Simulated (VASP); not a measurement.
# Run report: GaB3As4, geometry relaxation (part 2 of 4)

GaB3As4 (Cm, 8 atoms in the cell); Kohn-Sham DFT of a periodic cell, PBEsol, VASP PAW PBE potentials, recommended, no spin polarisation (VASP 6.6.1); cutoff 200 eV, 7×7×4 k-mesh, Gaussian smearing of 0.02 eV. 

Geometry of the input (Å; fractional positions):
```
0.0000  2.5101  -2.5101
-2.5101  -5.0203  -2.5101
-5.0203  2.5101  2.5101
Ga 0.7500  0.5000  0.2500
B  0.0000  0.0000  0.0000
B  0.2500  0.5000  0.7500
B  0.5000  0.0000  0.5000
As 0.9375  0.8750  0.3125
As 0.1875  0.3750  0.0625
As 0.4375  0.8750  0.8125
As 0.6875  0.3750  0.5625
```

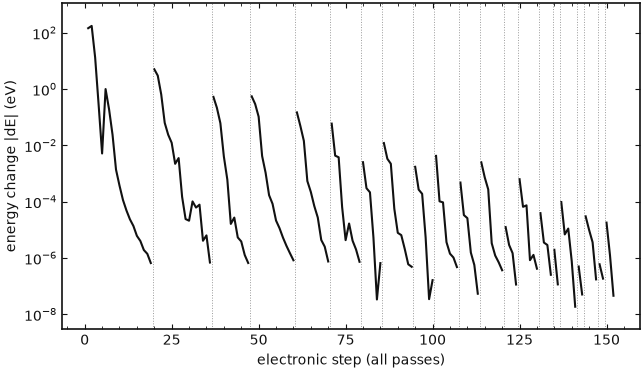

*Convergence of the self-consistent field: energy change |dE| against the electronic step. Each stretch between dotted lines is the SCF of one geometry step of a relaxation.*

The 21 ionic steps take 2 to 19 electronic steps each. The density is held fixed in the first few steps, and dE rises again when its update begins.

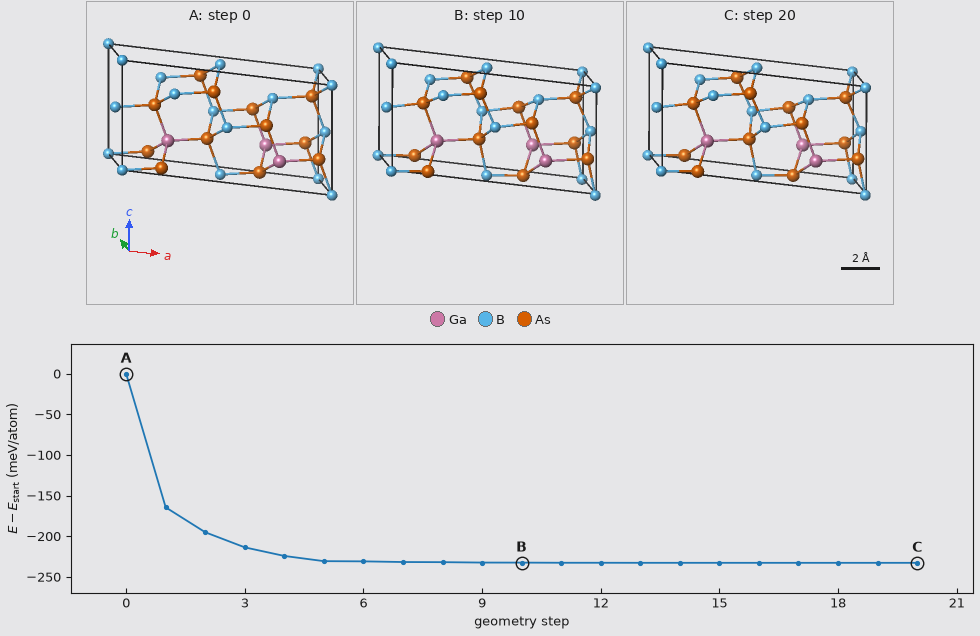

*Frames of the relaxation (ball-and-stick view of the cell 2 times as large as that of the calculation, set on its symmetry axes, seen slightly off an axis) above the curves, on which the letters mark them (steps are counted from 0).*

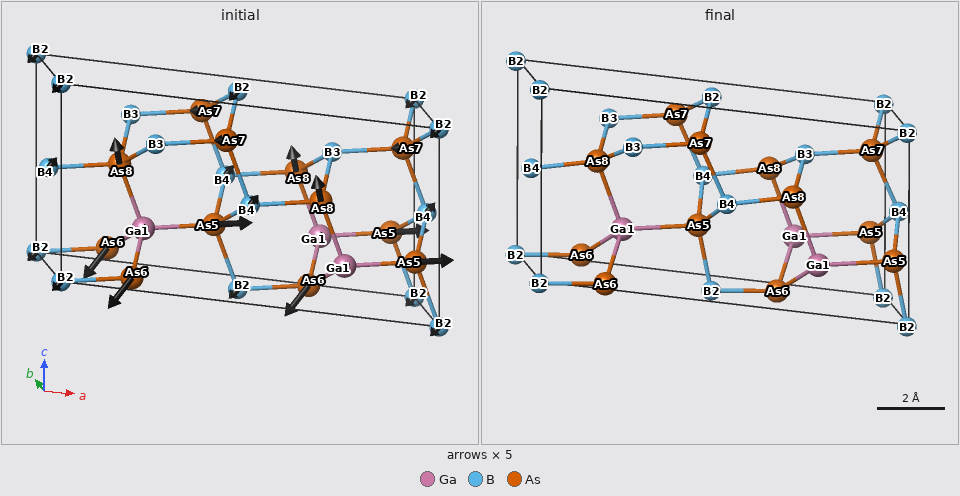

*Before (left) and after (right) the relaxation, at one scale (ball-and-stick view of the cell 2 times as large as that of the calculation, set on its symmetry axes, seen slightly off an axis). The black arrows give the displacements (without the part carried along by the change of the cell), magnified 5 times.*

The largest moves relative to the cell, 0.24 Å, are those of As5 and As6. Largest moves by element: As 0.24 Å, B 0.08 Å, Ga 0.04 Å. The volume changes by −8.2 %, with a 11.774 → 11.444 Å (−2.8 %), b 3.550 → 3.429 Å (−3.4 %), c 6.149 → 6.005 Å (−2.3 %), β 100.0° → 99.7°. Among the contacts that change: B3–As6 2.174 → 1.995 Å, B2–As6 2.174 → 2.026 Å, Ga1–As5 2.174 → 2.319 Å, B3–As8 2.174 → 2.041 Å. Among the angles that change: As6–Ga1–As6 109.5° → 97.8°, Ga1–As6–Ga1 109.5° → 97.8°, B2–As6–B3 109.5° → 118.2°. The space group stays Cm (No. 8). After 20 geometry steps the energy has fallen by 233 meV per atom. The largest force component goes from 4.8 to 0.0094 eV/Å. (Atoms are counted from 1 in the order of the input.)

Parts of OUTCAR
```
EDIFF = 1E-6
   EDIFFG = -0.01
   ENCUT = 200
   GGA = PS
   IBRION = 2
   ISIF = 3
   ISMEAR = 0
   LASPH = True
   LREAL = False
   NELM = 60
   NSW = 40
   PREC = Accurate

 ion  position               nearest neighbor table
   1  0.750  0.500  0.250-   5 2.17   6 2.17   8 2.17   6 2.17
   2  0.000  0.000  0.000-   5 2.17   6 2.17   7 2.17   7 2.17
   3  0.250  0.500  0.750-   6 2.17   7 2.17   8 2.17   8 2.17
   4  0.500  0.000  0.500-   5 2.17   7 2.17   8 2.17   5 2.17
   5  0.938  0.875  0.312-   4 2.17   1 2.17   2 2.17   4 2.17
   6  0.188  0.375  0.062-   1 2.17   1 2.17   2 2.17   3 2.17
   7  0.438  0.875  0.812-   2 2.17   2 2.17   3 2.17   4 2.17
   8  0.688  0.375  0.562-   3 2.17   1 2.17   3 2.17   4 2.17

  LATTYP: Found a base centered monoclinic cell.
 ALAT       =    11.7736366130
 B/A-ratio  =     0.3015113446
 C/A-ratio  =     0.5222329679
 COS(beta)  =    -0.1740776560

  Lattice vectors:

 A1 = (  -2.5101477600,  -2.5101477600,  -5.0202955200)
 A2 = (  -2.5101477600,  -5.0202955200,  -2.5101477600)
 A3 = (  -5.0202955200,   2.5101477600,   2.5101477600)

Analysis of symmetry for initial positions (statically):
=====================================================================
 Subroutine PRICEL returns:
 Original cell was already a primitive cell.

 Routine SETGRP: Setting up the symmetry group for a
 base centered monoclinic supercell.

 Subroutine GETGRP returns: Found  2 space group operations
 (whereof  2 operations were pure point group operations)
 out of a pool of  4 trial point group operations.

The static configuration has the point symmetry C_1h.

Analysis of symmetry for dynamics (positions and initial velocities):
=====================================================================
 Subroutine PRICEL returns:
 Original cell was already a primitive cell.

 Routine SETGRP: Setting up the symmetry group for a
 base centered monoclinic supercell.

 Subroutine GETGRP returns: Found  2 space group operations
 (whereof  2 operations were pure point group operations)
 out of a pool of  4 trial point group operations.

The dynamic configuration has the point symmetry C_1h.

 Subroutine INISYM returns: Found  2 space group operations
 (whereof  2 operations are pure point group operations),
 and found     1 'primitive' translations

----------------------------------------------------------------------------------------

                                     Primitive cell

  volume of cell :     126.5284

  direct lattice vectors                    reciprocal lattice vectors
     0.000000000  2.510147760 -2.510147760    -0.049797865  0.149393596 -0.248989326
    -2.510147760 -5.020295520 -2.510147760    -0.099595731 -0.099595731 -0.099595731
    -5.020295520  2.510147760  2.510147760    -0.149393596  0.049797865  0.049797865

  length of vectors
     3.549885006  6.148581191  6.148581191     0.294608144  0.172504866  0.165160835

  position of ions in fractional coordinates (direct lattice)
     0.750000000  0.500000000  0.250000000
     0.000000000  0.000000000  0.000000000
     0.250000000  0.500000000  0.750000000
     0.500000000  0.000000000  0.500000000
     0.937500000  0.875000000  0.312500000
     0.187500000  0.375000000  0.062500000
     0.437500000  0.875000000  0.812500000
     0.687500000  0.375000000  0.562500000

  ion indices of the primitive-cell ions
   primitive index   ion index
                 1           1
                 2           2
                 3           3
                 4           4
                 5           5
                 6           6
                 7           7
                 8           8

----------------------------------------------------------------------------------------

 KPOINTS: k-points

Automatic generation of k-mesh.
 Grid dimensions read from file:
 generate k-points for:    7    7    4

 Generating k-lattice:

  Cartesian coordinates                     Fractional coordinates (reciprocal lattice)
    -0.007113981  0.021341942 -0.035569904     0.142857143  0.000000000  0.000000000
    -0.014227962 -0.014227962 -0.014227962     0.000000000  0.142857143  0.000000000
    -0.037348399  0.012449466  0.012449466     0.000000000  0.000000000  0.250000000

  Length of vectors
     0.042086878  0.024643552  0.041290209

  Shift w.r.t. Gamma in fractional coordinates (k-lattice)
     0.000000000  0.000000000  0.000000000

 Subroutine IBZKPT returns following result:
 ===========================================

 Found     60 irreducible k-points:

 Following reciprocal coordinates:
            Coordinates               Weight
  0.000000  0.000000  0.000000      1.000000
  0.142857  0.000000  0.000000      4.000000
  0.285714  0.000000 -0.000000      4.000000
  0.428571  0.000000  0.000000      4.000000
  0.000000  0.142857  0.000000      2.000000
  0.142857  0.142857  0.000000      4.000000
  0.285714  0.142857 -0.000000      4.000000
  0.428571  0.142857  0.000000      4.000000
 -0.428571  0.142857  0.000000      4.000000
 -0.285714  0.142857  0.000000      2.000000
  0.000000  0.285714  0.000000      2.000000
  0.142857  0.285714  0.000000      4.000000
  0.285714  0.285714 -0.000000      4.000000
  0.428571  0.285714 -0.000000      2.000000
  0.000000  0.428571  0.000000      2.000000
  0.142857  0.428571 -0.000000      2.000000
  0.000000  0.000000  0.250000      2.000000
  0.142857 -0.000000  0.250000      4.000000
  0.285714  0.000000  0.250000      4.000000
  0.428571 -0.000000  0.250000      4.000000
 -0.428571 -0.000000  0.250000      4.000000
 -0.285714 -0.000000  0.250000      4.000000
 -0.142857  0.000000  0.250000      4.000000
  0.000000  0.142857  0.250000      2.000000
 [... further k-points ...]
   k-points           NKPTS =     60   k-points in BZ     NKDIM =     60   number of bands    NBANDS=     26
   number of dos      NEDOS =    301   number of ions     NIONS =      8
   total plane-waves  NPLWV =  12544
   dimension x,y,z NGX =    16 NGY =   28 NGZ =   28
   dimension x,y,z NGXF=    32 NGYF=   56 NGZF=   56
   ions per type =               1   3   4
   NGX,Y,Z   is equivalent  to a cutoff of   7.49,  7.57,  7.57 a.u.
   NGXF,Y,Z  is equivalent  to a cutoff of  14.99, 15.14, 15.14 a.u.
 SYSTEM =  unknown system
   PREC   = accura    normal or accurate (medium, high low for compatibility)
   ISTART =      0    job   : 0-new  1-cont  2-samecut
   ICHARG =      2    charge: 1-file 2-atom 10-const
   ISPIN  =      1    spin polarized calculation?
   LNONCOLLINEAR =      F non collinear calculations
   LSORBIT =      F    spin-orbit coupling
   LASPH  =      T    aspherical Exc in radial PAW
   ENCUT  =  200.0 eV  14.70 Ry    3.83 a.u.   4.09  7.09  7.09*2*pi/ulx,y,z
   NELM   =     60;   NELMIN=  2; NELMDL= -5     # of ELM steps
   EDIFF  = 0.1E-05   stopping-criterion for ELM
   LREAL  =      F    real-space projection
   EDIFFG = -.1E-01   stopping-criterion for IOM
   NSW    =     40    number of steps for IOM
   IBRION =      2    ionic relax: 0-MD 1-quasi-New 2-CG
   NFREE  =      1    steps in history (QN), initial steepest desc. (CG)
   ISIF   =      3    stress and relaxation
   ISYM   =      2    0-nonsym 1-usesym 2-fastsym
   POTIM  = 0.5000    time-step for ionic-motion
   TEBEG  =    0.0;   TEEND  =   0.0 temperature during run
   PSTRESS=    0.0 pullay stress
   NELECT =      42.0000    total number of electrons
   NUPDOWN=      -1.0000    fix difference up-down
   EMIN   =  10.00;   EMAX   =-10.00  energy-range for DOS
   EFERMI =   0.00;   METHOD = LEGACY
   ISMEAR =     0;   SIGMA  =   0.02  broadening in eV -4-tet -1-fermi 0-gaus
   EFERMI_NEDOS =   21; number of points for ismear=-14 and -15
   IALGO  =     68    algorithm
   IMIX   =      4    mixing-type and parameters
     AMIX     =   0.40;   BMIX     =  1.00
     AMIX_MAG =   1.60;   BMIX_MAG =  1.00
  volume/ion in A,a.u.               =      15.82       106.73
  Fermi-wavevector in a.u.,A,eV,Ry     =   1.133519  2.142040 17.481641  1.284864
  Thomas-Fermi vector in A             =   2.270221
   LORBIT       =      0    0 simple, 1 ext, 2 COOP (PROOUT), +10 PAW based schemes
   GGA     = PS    functional components
   LHFCALC =     F    Hartree Fock is set to
   AEXX    =    0.0000 exact exchange contribution
   IVDW    =     0    specifies the selected vdW correction
   LEPSILON=     F    determine dielectric tensor
   LRPA    =     F    only Hartree local field effects (RPA)
 conjugate gradient relaxation of ions
 non-spin polarized calculation
 RMM-DIIS sequential band-by-band and
 Gauss-broadening in eV      SIGMA  =   0.02
  energy-cutoff  :      200.00
  volume of cell :      126.53
 maximum number of plane-waves:       824
   NGX =  9   NGY = 15   NGZ = 15

--------------------------------------- Ionic step        1  -------------------------------------------

 number of electron      41.9999802 magnetization

 Free energy of the ion-electron system (eV)
  ---------------------------------------------------
  ext. energy  EPLUGINS =         0.00000000
  ---------------------------------------------------
  free energy    TOTEN  =       -42.21597438 eV

  energy without entropy =      -42.21597438  energy(sigma->0) =      -42.21597438

------------------------ aborting loop because EDIFF is reached ----------------------------------------

  FORCE on cell =-STRESS in cart. coord.  units (eV):
  Direction    XX          YY          ZZ          XY          YZ          ZX
  --------------------------------------------------------------------------------------
  -------------------------------------------------------------------------------------
  Total       -8.6932149     -8.4550882     -8.4550882     -0.0148192     -0.0940478     -0.0148193
  in kB     -110.0786639   -107.0633621   -107.0633621     -0.1876489     -1.1908897     -0.1876512
  external PRESSURE =    -108.0684627 kB  Pullay stress =       0.0000000 kB

 VOLUME and BASIS-vectors are now :
 -----------------------------------------------------------------------------
  energy-cutoff  :      200.00
  volume of cell :      126.53
      direct lattice vectors                 reciprocal lattice vectors
     0.000000000  2.510147760 -2.510147760    -0.049797865  0.149393596 -0.248989326
    -2.510147760 -5.020295520 -2.510147760    -0.099595731 -0.099595731 -0.099595731
    -5.020295520  2.510147760  2.510147760    -0.149393596  0.049797865  0.049797865

 POSITION                                       TOTAL-FORCE (eV/Angst)
 -----------------------------------------------------------------------------------
     -2.51015     -0.00000     -2.51015         0.223669      0.037789      0.037789
      0.00000      0.00000      0.00000         0.034379     -0.062684     -0.062684
     -5.02030      0.00000      0.00000        -0.031089      0.096398      0.096398
     -2.51015      2.51015      0.00000        -0.184469     -0.068010     -0.068010
     -3.76522     -1.25507     -3.76522        -2.449415     -2.469122     -2.469122
     -1.25507     -1.25507     -1.25507         4.830642     -0.046085     -0.046085
     -6.27537     -1.25507     -1.25507         0.044592      0.058624      0.058624
     -3.76522      1.25507     -1.25507        -2.468309      2.453091      2.453091
 -----------------------------------------------------------------------------------
    total drift:                               -0.001212     -0.001957     -0.001814

  FREE ENERGIE OF THE ION-ELECTRON SYSTEM (eV)
  ---------------------------------------------------
  free  energy   TOTEN  =       -42.2159743801 eV

  energy  without entropy=      -42.2159743801  energy(sigma->0) =      -42.21597438

--------------------------------------- Ionic step        2  -------------------------------------------

 number of electron      42.0000117 magnetization

------------------------ aborting loop because EDIFF is reached ----------------------------------------

  FORCE on cell =-STRESS in cart. coord.  units (eV):
  Direction    XX          YY          ZZ          XY          YZ          ZX
  --------------------------------------------------------------------------------------
  -------------------------------------------------------------------------------------
  Total       12.0285267     10.4192686     10.4192686     -0.1691478      0.4697094     -0.1691476
  in kB      178.4746233    154.5970744    154.5970744     -2.5097490      6.9693670     -2.5097466
  external PRESSURE =     162.5562573 kB  Pullay stress =       0.0000000 kB

 VOLUME and BASIS-vectors are now :
 -----------------------------------------------------------------------------
  energy-cutoff  :      200.00
  volume of cell :      107.98
      direct lattice vectors                 reciprocal lattice vectors
     0.000000000  2.383586493 -2.383586493    -0.052562746  0.157258276 -0.262277580
    -2.377885406 -4.762677853 -2.379091359    -0.105125491 -0.105019304 -0.105019304
    -4.757565355  2.381187926  2.381187926    -0.157648623  0.052489845  0.052489845

 POSITION                                       TOTAL-FORCE (eV/Angst)
```

(Continued in part 3 of 4.)

Cost: the PBEsol cell relaxation behind this (8 atoms in its input) needed 2.2 min (wall time) on 2 MPI ranks of Intel Xeon 6975P-C (Granite Rapids). Launch command: `mpirun -np 2 vasp_std > vasp.out`. The host was shared with other jobs, which can slow a run.

Refining the calculation:

There is a fault in the input of the VASP run above. ENCUT = 200 eV lies below the default cutoff (ENMAX) of the B potential. An incomplete basis shows most in the stress, where it acts as a false pressure (Pulay stress), and so also in a relaxed cell. The usual choice for stresses is about 1.3 times the largest ENMAX.

The run was repeated with this line in the INCAR, and nothing else changed:

```
ENCUT = 420
```

|  | first run | second run |
| --- | --- | --- |
| relaxed volume per atom (Å³) | 14.51 | 15.65 |
| relaxed length of the first cell vector (Å) | 3.429 | 3.514 |
| relaxed length of the second cell vector (Å) | 5.973 | 6.117 |
| relaxed length of the third cell vector (Å) | 6.005 | 6.167 |
| gap on the k mesh (eV) | 0.22 | 0.43 |

With the change the relaxed volume per atom grows by 1.14 Å³ (7.9 %) and the gap rises by 0.21 eV. As far as this setting goes, the second run's values are the better ones. The other settings and the input cell are as before, and weren't tested.

Both runs used VASP 6.6.1, the later one in a build with local bug fixes that don't change this comparison. The second took 36 min on one core of an Intel Xeon Platinum 8375C, on a shared host.
